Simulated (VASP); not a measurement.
## Geometry relaxation, with input and output: TiC (part 2 of 2)

Continued. System: TiC (Fm-3m, 2 atoms in the cell). Method: Kohn-Sham DFT of a periodic cell, PBE, VASP PAW PBE potentials, recommended, no spin polarisation (VASP 6.6.1); cutoff 350 eV, 16×16×16 k-mesh, Gaussian smearing of 0.1 eV. The structure derives from an entry of the Crystallography Open Database.

Geometry of the input (Å; fractional positions):
```
0.0000  2.1593  2.1593
2.1593  0.0000  2.1593
2.1593  2.1593  0.0000
Ti 0.0000  0.0000  0.0000
C  0.5000  0.5000  0.5000
```

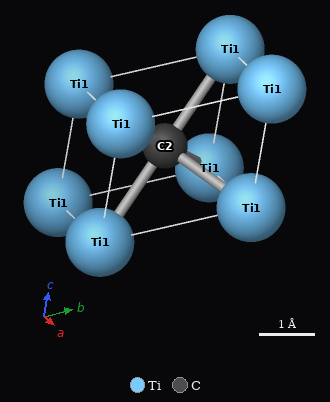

The geometry at step 1, counting from 0 (ball-and-stick view of the cell of the calculation, seen slightly off an axis; atoms are numbered from 1 in the order of the input).

Parts of OUTCAR, continued:
```
   k-points           NKPTS =    145   k-points in BZ     NKDIM =    145   number of bands    NBANDS=     12
   number of dos      NEDOS =    301   number of ions     NIONS =      2
   total plane-waves  NPLWV =   8000
   dimension x,y,z NGX =    20 NGY =   20 NGZ =   20
   dimension x,y,z NGXF=    40 NGYF=   40 NGZF=   40
   ions per type =               1   1
   NGX,Y,Z   is equivalent  to a cutoff of  10.89, 10.89, 10.89 a.u.
   NGXF,Y,Z  is equivalent  to a cutoff of  21.78, 21.78, 21.78 a.u.
 SYSTEM =  TiC
   PREC   = accura    normal or accurate (medium, high low for compatibility)
   ISTART =      0    job   : 0-new  1-cont  2-samecut
   ICHARG =      2    charge: 1-file 2-atom 10-const
   ISPIN  =      1    spin polarized calculation?
   LNONCOLLINEAR =      F non collinear calculations
   LSORBIT =      F    spin-orbit coupling
   LASPH  =      T    aspherical Exc in radial PAW
   ENCUT  =  350.0 eV  25.72 Ry    5.07 a.u.   4.66  4.66  4.66*2*pi/ulx,y,z
   NELM   =    100;   NELMIN=  2; NELMDL= -5     # of ELM steps
   EDIFF  = 0.1E-06   stopping-criterion for ELM
   LREAL  =      F    real-space projection
   EDIFFG = -.2E-02   stopping-criterion for IOM
   NSW    =     80    number of steps for IOM
   IBRION =      2    ionic relax: 0-MD 1-quasi-New 2-CG
   NFREE  =      1    steps in history (QN), initial steepest desc. (CG)
   ISIF   =      3    stress and relaxation
   ISYM   =      2    0-nonsym 1-usesym 2-fastsym
   POTIM  = 0.5000    time-step for ionic-motion
   TEBEG  =    0.0;   TEEND  =   0.0 temperature during run
   PSTRESS=    0.0 pullay stress
   NELECT =      16.0000    total number of electrons
   NUPDOWN=      -1.0000    fix difference up-down
   EMIN   =  10.00;   EMAX   =-10.00  energy-range for DOS
   EFERMI =   0.00;   METHOD = LEGACY
   ISMEAR =     0;   SIGMA  =   0.10  broadening in eV -4-tet -1-fermi 0-gaus
   EFERMI_NEDOS =   21; number of points for ismear=-14 and -15
   IALGO  =     68    algorithm
   IMIX   =      4    mixing-type and parameters
     AMIX     =   0.40;   BMIX     =  1.00
     AMIX_MAG =   1.60;   BMIX_MAG =  1.00
  volume/ion in A,a.u.               =      10.07        67.94
  Fermi-wavevector in a.u.,A,eV,Ry     =   1.516323  2.865436 31.283015  2.299237
  Thomas-Fermi vector in A             =   2.625728
   LORBIT       =      0    0 simple, 1 ext, 2 COOP (PROOUT), +10 PAW based schemes
   GGA     = PE    functional components
   LHFCALC =     F    Hartree Fock is set to
   AEXX    =    0.0000 exact exchange contribution
   IVDW    =     0    specifies the selected vdW correction
   LEPSILON=     F    determine dielectric tensor
   LRPA    =     F    only Hartree local field effects (RPA)
 conjugate gradient relaxation of ions
 non-spin polarized calculation
 RMM-DIIS sequential band-by-band and
 Gauss-broadening in eV      SIGMA  =   0.10
  energy-cutoff  :      350.00
  volume of cell :       20.14
 maximum number of plane-waves:       310
   NGX =  9   NGY =  9   NGZ =  9

--------------------------------------- Ionic step        1  -------------------------------------------

 number of electron      15.9999999 magnetization

 Free energy of the ion-electron system (eV)
  ---------------------------------------------------
  ext. energy  EPLUGINS =         0.00000000
  ---------------------------------------------------
  free energy    TOTEN  =       -18.69793724 eV

  energy without entropy =      -18.69592400  energy(sigma->0) =      -18.69693062

------------------------ aborting loop because EDIFF is reached ----------------------------------------

  FORCE on cell =-STRESS in cart. coord.  units (eV):
  Direction    XX          YY          ZZ          XY          YZ          ZX
  --------------------------------------------------------------------------------------
  -------------------------------------------------------------------------------------
  Total       -0.1521703     -0.1521703     -0.1521703     -0.0000000      0.0000000     -0.0000000
  in kB      -12.1079784    -12.1079784    -12.1079784     -0.0000000      0.0000000     -0.0000000
  external PRESSURE =     -12.1079784 kB  Pullay stress =       0.0000000 kB

 VOLUME and BASIS-vectors are now :
 -----------------------------------------------------------------------------
  energy-cutoff  :      350.00
  volume of cell :       20.14
      direct lattice vectors                 reciprocal lattice vectors
     0.000000000  2.159300000  2.159300000    -0.231556523  0.231556523  0.231556523
     2.159300000  0.000000000  2.159300000     0.231556523 -0.231556523  0.231556523
     2.159300000  2.159300000  0.000000000     0.231556523  0.231556523 -0.231556523

 POSITION                                       TOTAL-FORCE (eV/Angst)
 -----------------------------------------------------------------------------------
      0.00000      0.00000      0.00000        -0.000000      0.000000     -0.000000
      2.15930      2.15930      2.15930         0.000000     -0.000000      0.000000
 -----------------------------------------------------------------------------------
    total drift:                                0.000000     -0.000000      0.000000

  FREE ENERGIE OF THE ION-ELECTRON SYSTEM (eV)
  ---------------------------------------------------
  free  energy   TOTEN  =       -18.6979372416 eV

  energy  without entropy=      -18.6959239991  energy(sigma->0) =      -18.69693062

--------------------------------------- Ionic step        2  -------------------------------------------

 number of electron      15.9999999 magnetization

------------------------ aborting loop because EDIFF is reached ----------------------------------------

  FORCE on cell =-STRESS in cart. coord.  units (eV):
  Direction    XX          YY          ZZ          XY          YZ          ZX
  --------------------------------------------------------------------------------------
  -------------------------------------------------------------------------------------
  Total        0.2258343      0.2258343      0.2258343     -0.0000000      0.0000000     -0.0000000
  in kB       18.1686484     18.1686484     18.1686484     -0.0000000      0.0000000     -0.0000000
  external PRESSURE =      18.1686484 kB  Pullay stress =       0.0000000 kB

 VOLUME and BASIS-vectors are now :
 -----------------------------------------------------------------------------
  energy-cutoff  :      350.00
  volume of cell :       19.91
      direct lattice vectors                 reciprocal lattice vectors
    -0.000000000  2.151374180  2.151374180    -0.232409594  0.232409594  0.232409594
     2.151374180  0.000000000  2.151374180     0.232409594 -0.232409594  0.232409594
     2.151374180  2.151374180 -0.000000000     0.232409594  0.232409594 -0.232409594

 POSITION                                       TOTAL-FORCE (eV/Angst)
 -----------------------------------------------------------------------------------
      2.15137      0.00000      2.15137        -0.000000      0.000000     -0.000000
      2.15137      2.15137      2.15137         0.000000     -0.000000      0.000000
 -----------------------------------------------------------------------------------
    total drift:                                0.000000     -0.000000      0.000000

  FREE ENERGIE OF THE ION-ELECTRON SYSTEM (eV)
  ---------------------------------------------------
  free  energy   TOTEN  =       -18.6975246658 eV

  energy  without entropy=      -18.6955345113  energy(sigma->0) =      -18.69652959

--------------------------------------- Ionic step        3  -------------------------------------------

 number of electron      15.9999999 magnetization

 Free energy of the ion-electron system (eV)
  ---------------------------------------------------
  ext. energy  EPLUGINS =         0.00000000
  ---------------------------------------------------
  free energy    TOTEN  =       -18.69827047 eV

  energy without entropy =      -18.69626634  energy(sigma->0) =      -18.69726840

 E-fermi :   9.5736     XC(G=0): -12.7691

 val. band max:        9.5726453735   @ k =   0.1250   0.1250   0.0000
 cond. band min:       9.5836620142   @ k =   0.1250   0.0625   0.0000
 fundamental gap:      0.0110166406
 Fermi energy:         9.5735668436

 k-point     1 :       0.0000    0.0000    0.0000
  band No.  band energies     occupation
      1     -46.9479      2.00000
      2     -22.9847      2.00000
      3     -22.9847      2.00000
      4     -22.9847      2.00000
      5      -2.8664      2.00000
      6      10.2802      0.00000
      7      10.2802      0.00000
      8      10.2802      0.00000
      9      11.2762      0.00000
     10      11.2762      0.00000
     11      11.2762      0.00000
     12      11.3234      0.00000

 k-point     2 :       0.0625    0.0000    0.0000
  band No.  band energies     occupation
      1     -46.9450      2.00000
      2     -23.0055      2.00000
      3     -22.9867      2.00000
      4     -22.9867      2.00000
      5      -2.7761      2.00000
      6       9.8289      0.00031
      7      10.0685      0.00000
      8      10.0685      0.00000
      9      10.6209      0.00000
     10      10.6209      0.00000
     11      11.5225      0.00000
     12      12.3219      0.00000

 k-point     3 :       0.1250    0.0000    0.0000
  band No.  band energies     occupation
      1     -46.9365      2.00000
      2     -23.0639      2.00000
      3     -22.9922      2.00000
      4     -22.9922      2.00000
      5      -2.5138      2.00000
      6       8.9413      2.00000
      7       9.2886      1.99994
      8       9.2886      1.99994
      9      10.7040      0.00000
     10      10.7040      0.00000
     11      11.8599      0.00000
     12      13.4010      0.00000

 k-point     4 :       0.1875    0.0000    0.0000
  band No.  band energies     occupation
      1     -46.9239      2.00000
      2     -23.1503      2.00000
      3     -23.0004      2.00000
      4     -23.0004      2.00000
      5      -2.0948      2.00000
      6       7.9039      2.00000
      7       8.5182      2.00000
      8       8.5182      2.00000
      9      10.9930      0.00000
     10      10.9930      0.00000
     11      12.1555      0.00000
     12      14.4801      0.00000

 k-point     5 :       0.2500    0.0000    0.0000
  band No.  band energies     occupation
      1     -46.9087      2.00000
      2     -23.2506      2.00000
      3     -23.0099      2.00000
      4     -23.0099      2.00000
      5      -1.5457      2.00000
      6       6.8233      2.00000
      7       7.8606      2.00000
      8       7.8606      2.00000
      9      11.3730      0.00000
     10      11.3730      0.00000
     11      12.4618      0.00000
     12      15.5120      0.00000

 [... the levels of 18 k-points are left out ...]

 k-point    24 :      -0.0625    0.0625    0.0000
  band No.  band energies     occupation
      1     -46.9402      2.00000
      2     -23.0340      2.00000
      3     -22.9984      2.00000
      4     -22.9860      2.00000
      5      -2.6299      2.00000
      6       9.3579      1.99771
      7       9.5447      1.31712
      8       9.5496      1.26574
      9      10.3929      0.00000
     10      10.9806      0.00000
     11      11.8772      0.00000
     12      12.4501      0.00000

 [... further k-points ...]

------------------------ aborting loop because EDIFF is reached ----------------------------------------

  FORCE on cell =-STRESS in cart. coord.  units (eV):
  Direction    XX          YY          ZZ          XY          YZ          ZX
  --------------------------------------------------------------------------------------
  -------------------------------------------------------------------------------------
  Total        0.0028640      0.0028640      0.0028640      0.0000000      0.0000000      0.0000000
  in kB        0.2288913      0.2288913      0.2288913      0.0000000      0.0000000      0.0000000
  external PRESSURE =       0.2288913 kB  Pullay stress =       0.0000000 kB

 VOLUME and BASIS-vectors are now :
 -----------------------------------------------------------------------------
  energy-cutoff  :      350.00
  volume of cell :       20.05
      direct lattice vectors                 reciprocal lattice vectors
    -0.000000000  2.156128547  2.156128547    -0.231897120  0.231897120  0.231897120
     2.156128547  0.000000000  2.156128547     0.231897120 -0.231897120  0.231897120
     2.156128547  2.156128547 -0.000000000     0.231897120  0.231897120 -0.231897120

 POSITION                                       TOTAL-FORCE (eV/Angst)
 -----------------------------------------------------------------------------------
      0.00000      0.00000      0.00000        -0.000000      0.000000      0.000000
      2.15613      2.15613      2.15613         0.000000     -0.000000     -0.000000
 -----------------------------------------------------------------------------------
    total drift:                                0.000000     -0.000000     -0.000000

  FREE ENERGIE OF THE ION-ELECTRON SYSTEM (eV)
  ---------------------------------------------------
  free  energy   TOTEN  =       -18.6982704654 eV

  energy  without entropy=      -18.6962663376  energy(sigma->0) =      -18.69726840

 reached required accuracy - stopping structural energy minimisation
```

CONTCAR:
```
TiC
   1.00000000000000
    -0.0000000000000000    2.1561285472678930    2.1561285472678930
     2.1561285472678930    0.0000000000000000    2.1561285472678930
     2.1561285472678930    2.1561285472678930   -0.0000000000000000
  Ti              C
     1     1
Direct
     0.0000000000000000    0.0000000000000000    0.0000000000000000
     0.5000000000000000    0.5000000000000000    0.5000000000000000

  0.00000000E+00  0.00000000E+00  0.00000000E+00
  0.00000000E+00  0.00000000E+00  0.00000000E+00
```

Trajectory as extended XYZ (Å, eV, eV/Å), 3 frames, from step=0 to step=2:
```
2
Lattice="0.0000 2.1593 2.1593 2.1593 0.0000 2.1593 2.1593 2.1593 0.0000" Properties=species:S:1:pos:R:3:forces:R:3 step=0 energy=-18.69794
Ti    0.0000    0.0000    0.0000    0.0000   0.0000   0.0000
C     2.1593    2.1593    2.1593    0.0000   0.0000   0.0000
2
Lattice="-0.0000 2.1514 2.1514 2.1514 0.0000 2.1514 2.1514 2.1514 -0.0000" Properties=species:S:1:pos:R:3:forces:R:3 step=1 energy=-18.69752
Ti    2.1514    0.0000    2.1514    0.0000   0.0000   0.0000
C     2.1514    2.1514    2.1514    0.0000   0.0000   0.0000
2
Lattice="-0.0000 2.1561 2.1561 2.1561 0.0000 2.1561 2.1561 2.1561 -0.0000" Properties=species:S:1:pos:R:3:forces:R:3 step=2 energy=-18.69827
Ti    0.0000    0.0000    0.0000    0.0000   0.0000   0.0000
C     2.1561    2.1561    2.1561    0.0000   0.0000   0.0000
```

Key numbers:

| quantity | value |
| --- | --- |
| outcome | converged |
| space group (tolerance 0.01 Å) | Fm-3m (225) |
| electrons treated | 16 |
| free energy | −18.6983 eV |
| Fermi energy | 9.574 eV |
| gap on the k-point mesh | none (metallic) |
| pressure | 0.02 GPa |
| final volume | 20.05 Å³ |
| largest force (length of the vector) at the end | under 0.001 eV/Å |
| final cell | a = 3.049 Å, b = 3.049 Å, c = 3.049 Å, α = 60.00°, β = 60.00°, γ = 60.00° |
| wall time | 89 s |
| peak memory | 0.14 GiB |

Hardware used: one MPI rank of Intel Xeon Platinum 8375C (Ice Lake). The host was shared with other jobs.

Refining the calculation:

There is a fault in the input of the VASP run above. ENCUT = 350 eV lies below the default cutoff (ENMAX) of the C potential. An incomplete basis shows most in the stress, where it acts as a false pressure (Pulay stress), and so also in a relaxed cell. The usual choice for stresses is about 1.3 times the largest ENMAX.

The run was repeated with this line in the INCAR, and nothing else changed:

```
ENCUT = 520
```

|  | first run | second run |
| --- | --- | --- |
| relaxed volume per atom (Å³) | 10.02 | 10.18 |
| relaxed length of the first cell vector (Å) | 3.049 | 3.065 |

With the change the relaxed volume per atom grows by 0.16 Å³ (1.6 %). As far as this setting goes, the second run's values are the better ones. The other settings and the input cell are as before, and weren't tested.

Both runs used VASP 6.6.1, the later one in a build with local bug fixes that don't change this comparison. The second took 139 s on one core of an Intel Xeon Platinum 8375C, on a shared host.

The calculation was launched with:

```sh
cat potpaw_PBE.64/Ti_sv/POTCAR potpaw_PBE.64/C/POTCAR > POTCAR
mpirun -np 1 vasp_std > vasp.out
```
